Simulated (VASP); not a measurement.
## Geometry relaxation, with input and output: TiMoSe₃ (part 3 of 5)

TiMoSe₃ (5 atoms in the cell); Kohn-Sham DFT of a periodic cell, PBE, VASP PAW PBE potentials, recommended, no spin polarisation (VASP 6.6.1); cutoff 520 eV, 3×3×3 k-mesh, Gaussian smearing of 0.15 eV. The structure was made by swapping elements on the sites of another compound; it need not be a known phase.

Geometry of the input (Å; fractional positions):
```
4.6838  0.0000  0.0000
0.0000  4.6838  0.0000
0.0000  0.0000  4.6838
Ti 0.0000  0.0000  0.0000
Mo 0.5000  0.5000  0.5000
Se 0.5000  0.5000  0.0000
Se 0.0000  0.5000  0.5000
Se 0.5000  0.0000  0.5000
```

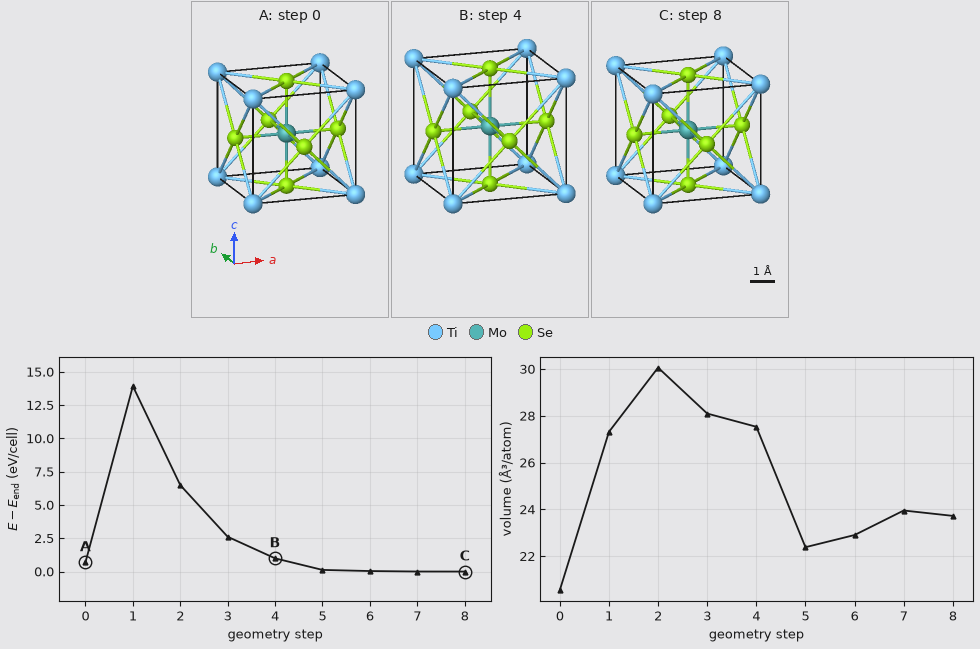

Figure 1. Frames of the relaxation (ball-and-stick view of the cell of the calculation, seen slightly off an axis) above the curves, on which the letters mark them (steps are counted from 0).

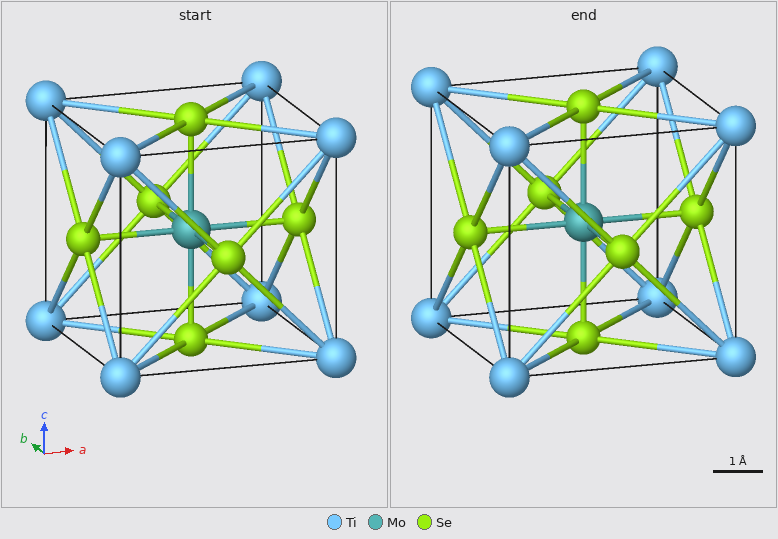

Figure 2. Before (left) and after (right) the relaxation, at one scale (ball-and-stick view of the cell of the calculation, seen slightly off an axis). The energy falls by 0.695 eV per cell of the calculation in 8 geometry steps. All forces vanish by symmetry, so only the cell relaxes. No atom moves by more than 0.005 Å relative to the cell. The drawn cell changes as follows: a = b = c 4.684 → 4.913 Å (+4.9 %); the volume changes by +15.4 %. Distances before and after: Ti1–Se3 3.312 → 3.474 Å, Mo2–Se3 2.342 → 2.457 Å. The space group stays Pm-3m (No. 221). (Atoms are counted from 1 in the order of the input.)

### Parts of OUTCAR
```
EDIFF = 1E-4
   EDIFFG = -0.08
   ENCUT = 520
   GGA = PE
   IBRION = 2
   ISIF = 3
   ISMEAR = 0
   LASPH = True
   LREAL = False
   NELM = 60
   NSW = 24
   PREC = Normal

 ion  position               nearest neighbor table
   1  0.000  0.000  0.000-
   2  0.500  0.500  0.500-   3 2.34   4 2.34   5 2.34   3 2.34   5 2.34   4 2.34
   3  0.500  0.500  0.000-   2 2.34   2 2.34
   4  0.000  0.500  0.500-   2 2.34   2 2.34
   5  0.500  0.000  0.500-   2 2.34   2 2.34

  LATTYP: Found a simple cubic cell.
 ALAT       =     4.6838316600

  Lattice vectors:

 A1 = (   4.6838316600,   0.0000000000,   0.0000000000)
 A2 = (   0.0000000000,   4.6838316600,   0.0000000000)
 A3 = (   0.0000000000,   0.0000000000,   4.6838316600)

Analysis of symmetry for initial positions (statically):
=====================================================================
 Subroutine PRICEL returns:
 Original cell was already a primitive cell.

 Routine SETGRP: Setting up the symmetry group for a
 simple cubic supercell.

 Subroutine GETGRP returns: Found 48 space group operations
 (whereof 48 operations were pure point group operations)
 out of a pool of 48 trial point group operations.

The static configuration has the point symmetry O_h .

Analysis of symmetry for dynamics (positions and initial velocities):
=====================================================================
 Subroutine PRICEL returns:
 Original cell was already a primitive cell.

 Routine SETGRP: Setting up the symmetry group for a
 simple cubic supercell.

 Subroutine GETGRP returns: Found 48 space group operations
 (whereof 48 operations were pure point group operations)
 out of a pool of 48 trial point group operations.

The dynamic configuration has the point symmetry O_h .

 Subroutine INISYM returns: Found 48 space group operations
 (whereof 48 operations are pure point group operations),
 and found     1 'primitive' translations

----------------------------------------------------------------------------------------

                                     Primitive cell

  volume of cell :     102.7552

  direct lattice vectors                    reciprocal lattice vectors
     4.683831660  0.000000000  0.000000000     0.213500414  0.000000000  0.000000000
     0.000000000  4.683831660  0.000000000     0.000000000  0.213500414  0.000000000
     0.000000000  0.000000000  4.683831660     0.000000000  0.000000000  0.213500414

  length of vectors
     4.683831660  4.683831660  4.683831660     0.213500414  0.213500414  0.213500414

  position of ions in fractional coordinates (direct lattice)
     0.000000000  0.000000000  0.000000000
     0.500000000  0.500000000  0.500000000
     0.500000000  0.500000000  0.000000000
     0.000000000  0.500000000  0.500000000
     0.500000000  0.000000000  0.500000000

  ion indices of the primitive-cell ions
   primitive index   ion index
                 1           1
                 2           2
                 3           3
                 4           4
                 5           5

----------------------------------------------------------------------------------------

 KPOINTS: k-points

Automatic generation of k-mesh.
 Grid dimensions read from file:
 generate k-points for:    3    3    3

 Generating k-lattice:

  Cartesian coordinates                     Fractional coordinates (reciprocal lattice)
     0.071166805  0.000000000  0.000000000     0.333333333  0.000000000  0.000000000
     0.000000000  0.071166805  0.000000000     0.000000000  0.333333333  0.000000000
     0.000000000  0.000000000  0.071166805     0.000000000  0.000000000  0.333333333

  Length of vectors
     0.071166805  0.071166805  0.071166805

  Shift w.r.t. Gamma in fractional coordinates (k-lattice)
     0.000000000  0.000000000  0.000000000

 Subroutine IBZKPT returns following result:
 ===========================================

 Found      4 irreducible k-points:

 Following reciprocal coordinates:
            Coordinates               Weight
  0.000000  0.000000  0.000000      1.000000
  0.333333  0.000000  0.000000      6.000000
  0.333333  0.333333  0.000000     12.000000
  0.333333  0.333333  0.333333      8.000000
   k-points           NKPTS =      4   k-points in BZ     NKDIM =      4   number of bands    NBANDS=     26
   number of dos      NEDOS =    301   number of ions     NIONS =      5
   total plane-waves  NPLWV =  21952
   dimension x,y,z NGX =    28 NGY =   28 NGZ =   28
   dimension x,y,z NGXF=    56 NGYF=   56 NGZF=   56
   ions per type =               1   1   3
   NGX,Y,Z   is equivalent  to a cutoff of   9.94,  9.94,  9.94 a.u.
   NGXF,Y,Z  is equivalent  to a cutoff of  19.88, 19.88, 19.88 a.u.
 SYSTEM =  unknown system
   PREC   = normal    normal or accurate (medium, high low for compatibility)
   ISTART =      0    job   : 0-new  1-cont  2-samecut
   ICHARG =      2    charge: 1-file 2-atom 10-const
   ISPIN  =      1    spin polarized calculation?
   LNONCOLLINEAR =      F non collinear calculations
   LSORBIT =      F    spin-orbit coupling
   LASPH  =      T    aspherical Exc in radial PAW
   ENCUT  =  520.0 eV  38.22 Ry    6.18 a.u.   8.71  8.71  8.71*2*pi/ulx,y,z
   NELM   =     60;   NELMIN=  2; NELMDL= -5     # of ELM steps
   EDIFF  = 0.1E-03   stopping-criterion for ELM
   LREAL  =      F    real-space projection
   EDIFFG = -.8E-01   stopping-criterion for IOM
   NSW    =     24    number of steps for IOM
   IBRION =      2    ionic relax: 0-MD 1-quasi-New 2-CG
   NFREE  =      1    steps in history (QN), initial steepest desc. (CG)
   ISIF   =      3    stress and relaxation
   ISYM   =      2    0-nonsym 1-usesym 2-fastsym
   POTIM  = 0.5000    time-step for ionic-motion
   TEBEG  =    0.0;   TEEND  =   0.0 temperature during run
   PSTRESS=    0.0 pullay stress
   NELECT =      44.0000    total number of electrons
   NUPDOWN=      -1.0000    fix difference up-down
   EMIN   =  10.00;   EMAX   =-10.00  energy-range for DOS
   EFERMI =   0.00;   METHOD = LEGACY
   ISMEAR =     0;   SIGMA  =   0.15  broadening in eV -4-tet -1-fermi 0-gaus
   EFERMI_NEDOS =   21; number of points for ismear=-14 and -15
   IALGO  =     68    algorithm
   IMIX   =      4    mixing-type and parameters
     AMIX     =   0.40;   BMIX     =  1.00
     AMIX_MAG =   1.60;   BMIX_MAG =  1.00
  volume/ion in A,a.u.               =      20.55       138.69
  Fermi-wavevector in a.u.,A,eV,Ry     =   1.233932  2.331793 20.716059  1.522587
  Thomas-Fermi vector in A             =   2.368642
   LORBIT       =      0    0 simple, 1 ext, 2 COOP (PROOUT), +10 PAW based schemes
   GGA     = PE    functional components
   LHFCALC =     F    Hartree Fock is set to
   AEXX    =    0.0000 exact exchange contribution
   IVDW    =     0    specifies the selected vdW correction
   LEPSILON=     F    determine dielectric tensor
   LRPA    =     F    only Hartree local field effects (RPA)
 conjugate gradient relaxation of ions
 non-spin polarized calculation
 RMM-DIIS sequential band-by-band and
 Gauss-broadening in eV      SIGMA  =   0.15
  energy-cutoff  :      520.00
  volume of cell :      102.76
 maximum number of plane-waves:      2779
   NGX = 17   NGY = 17   NGZ = 17

--------------------------------------- Ionic step        1  -------------------------------------------

 number of electron      44.0000013 magnetization

 Free energy of the ion-electron system (eV)
  ---------------------------------------------------
  ext. energy  EPLUGINS =         0.00000000
  ---------------------------------------------------
  free energy    TOTEN  =       -26.16815829 eV

  energy without entropy =      -26.01291146  energy(sigma->0) =      -26.09053487

------------------------ aborting loop because EDIFF is reached ----------------------------------------

  FORCE on cell =-STRESS in cart. coord.  units (eV):
  Direction    XX          YY          ZZ          XY          YZ          ZX
  --------------------------------------------------------------------------------------
  -------------------------------------------------------------------------------------
  Total       10.3099626     10.3099626     10.3099626      0.0000000     -0.0000000     -0.0000000
  in kB      160.7547587    160.7547587    160.7547587      0.0000000     -0.0000000     -0.0000000
  external PRESSURE =     160.7547587 kB  Pullay stress =       0.0000000 kB

 VOLUME and BASIS-vectors are now :
 -----------------------------------------------------------------------------
  energy-cutoff  :      520.00
  volume of cell :      102.76
      direct lattice vectors                 reciprocal lattice vectors
     4.683831660  0.000000000  0.000000000     0.213500414  0.000000000  0.000000000
     0.000000000  4.683831660  0.000000000     0.000000000  0.213500414  0.000000000
     0.000000000  0.000000000  4.683831660     0.000000000  0.000000000  0.213500414

 POSITION                                       TOTAL-FORCE (eV/Angst)
 -----------------------------------------------------------------------------------
      0.00000      0.00000      0.00000         0.000000      0.000000      0.000000
      2.34192      2.34192      2.34192         0.000000      0.000000      0.000000
      2.34192      2.34192      0.00000         0.000000      0.000000      0.000000
      0.00000      2.34192      2.34192         0.000000      0.000000      0.000000
      2.34192      0.00000      2.34192         0.000000      0.000000      0.000000
 -----------------------------------------------------------------------------------
    total drift:                                0.000000      0.000000      0.000000

  FREE ENERGIE OF THE ION-ELECTRON SYSTEM (eV)
  ---------------------------------------------------
  free  energy   TOTEN  =       -26.1681582924 eV

  energy  without entropy=      -26.0129114573  energy(sigma->0) =      -26.09053487

--------------------------------------- Ionic step        2  -------------------------------------------

 number of electron      44.0000078 magnetization

------------------------ aborting loop EDIFF was not reached (unconverged)  ----------------------------

  FORCE on cell =-STRESS in cart. coord.  units (eV):
  Direction    XX          YY          ZZ          XY          YZ          ZX
  --------------------------------------------------------------------------------------
  -------------------------------------------------------------------------------------
  Total        2.7212400      2.7212400      2.7212400      0.0000000      0.0000000     -0.0000000
  in kB       31.9239291     31.9239291     31.9239291      0.0000000      0.0000000     -0.0000000
  external PRESSURE =      31.9239291 kB  Pullay stress =       0.0000000 kB

 VOLUME and BASIS-vectors are now :
 -----------------------------------------------------------------------------
  energy-cutoff  :      520.00
  volume of cell :      136.57
      direct lattice vectors                 reciprocal lattice vectors
     5.149760459 -0.000000000 -0.000000000     0.194183789  0.000000000  0.000000000
     0.000000000  5.149760459 -0.000000000     0.000000000  0.194183789  0.000000000
    -0.000000000 -0.000000000  5.149760459     0.000000000  0.000000000  0.194183789

 POSITION                                       TOTAL-FORCE (eV/Angst)
 -----------------------------------------------------------------------------------
      0.00000      0.00000      0.00000        -0.000000     -0.000000      0.000000
      2.57488      2.57488      2.57488        -0.000000     -0.000000      0.000000
      2.57488      2.57488     -0.00000        -0.000000     -0.000000      0.000000
     -0.00000      2.57488      2.57488         0.000000      0.000000      0.000000
      2.57488     -0.00000      2.57488         0.000000      0.000000      0.000000
 -----------------------------------------------------------------------------------
    total drift:                                0.000000      0.000000      0.000000

  FREE ENERGIE OF THE ION-ELECTRON SYSTEM (eV)
  ---------------------------------------------------
  free  energy   TOTEN  =       -12.9359587869 eV

  energy  without entropy=      -12.8507295460  energy(sigma->0) =      -12.89334417

--------------------------------------- Ionic step        3  -------------------------------------------

 number of electron      43.9999955 magnetization

------------------------ aborting loop EDIFF was not reached (unconverged)  ----------------------------

  FORCE on cell =-STRESS in cart. coord.  units (eV):
  Direction    XX          YY          ZZ          XY          YZ          ZX
  --------------------------------------------------------------------------------------
  -------------------------------------------------------------------------------------
  Total       -6.6058452     -6.6058452     -6.6058452      0.0000000     -0.0000000      0.0000000
  in kB      -70.4171951    -70.4171951    -70.4171951      0.0000000     -0.0000000      0.0000000
  external PRESSURE =     -70.4171951 kB  Pullay stress =       0.0000000 kB

 VOLUME and BASIS-vectors are now :
```

(Continued in part 4 of 5.)

Time and hardware: the PBE cell relaxation behind this (5 atoms in its input) took 2.4 min of wall time on one MPI rank of Intel Xeon 6975P-C (Granite Rapids). Launch command: `mpirun -np 1 vasp_std > vasp.out`. The host was shared with other jobs, which can slow a run.

A second look at the settings:

There is a warning in the output of the VASP run above:

```
Your highest band is occupied at some k-points! Unless you are
performing a calculation for an insulator or semiconductor, without
unoccupied bands, you have included TOO FEW BANDS!! Please increase
the parameter NBANDS in file INCAR to ensure that the highest band
is unoccupied at all k-points. It is always recommended to include
a few unoccupied bands to accelerate the convergence of
molecular-dynamics runs (even for insulators or semiconductors),
since the presence of unoccupied bands improves wavefunction
prediction and helps to suppress 'band-crossings'.
```

With 26 bands the highest one wasn't always empty. A run without an empty band can't tell whether further states should be occupied, and if they should, its results are off.

So the calculation was run again with this line in the INCAR, and nothing else changed:

```
NBANDS = 37
```

The warning no longer appears.

|  | first run | second run |
| --- | --- | --- |
| relaxed length of the first cell vector (Å) | 4.913 | 4.917 |

Here the values hardly move, which could only be known by checking. The table's cell vectors are those of the input file, which needn't be the axes named or drawn above.

Both runs used VASP 6.6.1, the later one in a build with local bug fixes. The second took 64 s on one core of an Intel Xeon Platinum 8375C, on a shared host.
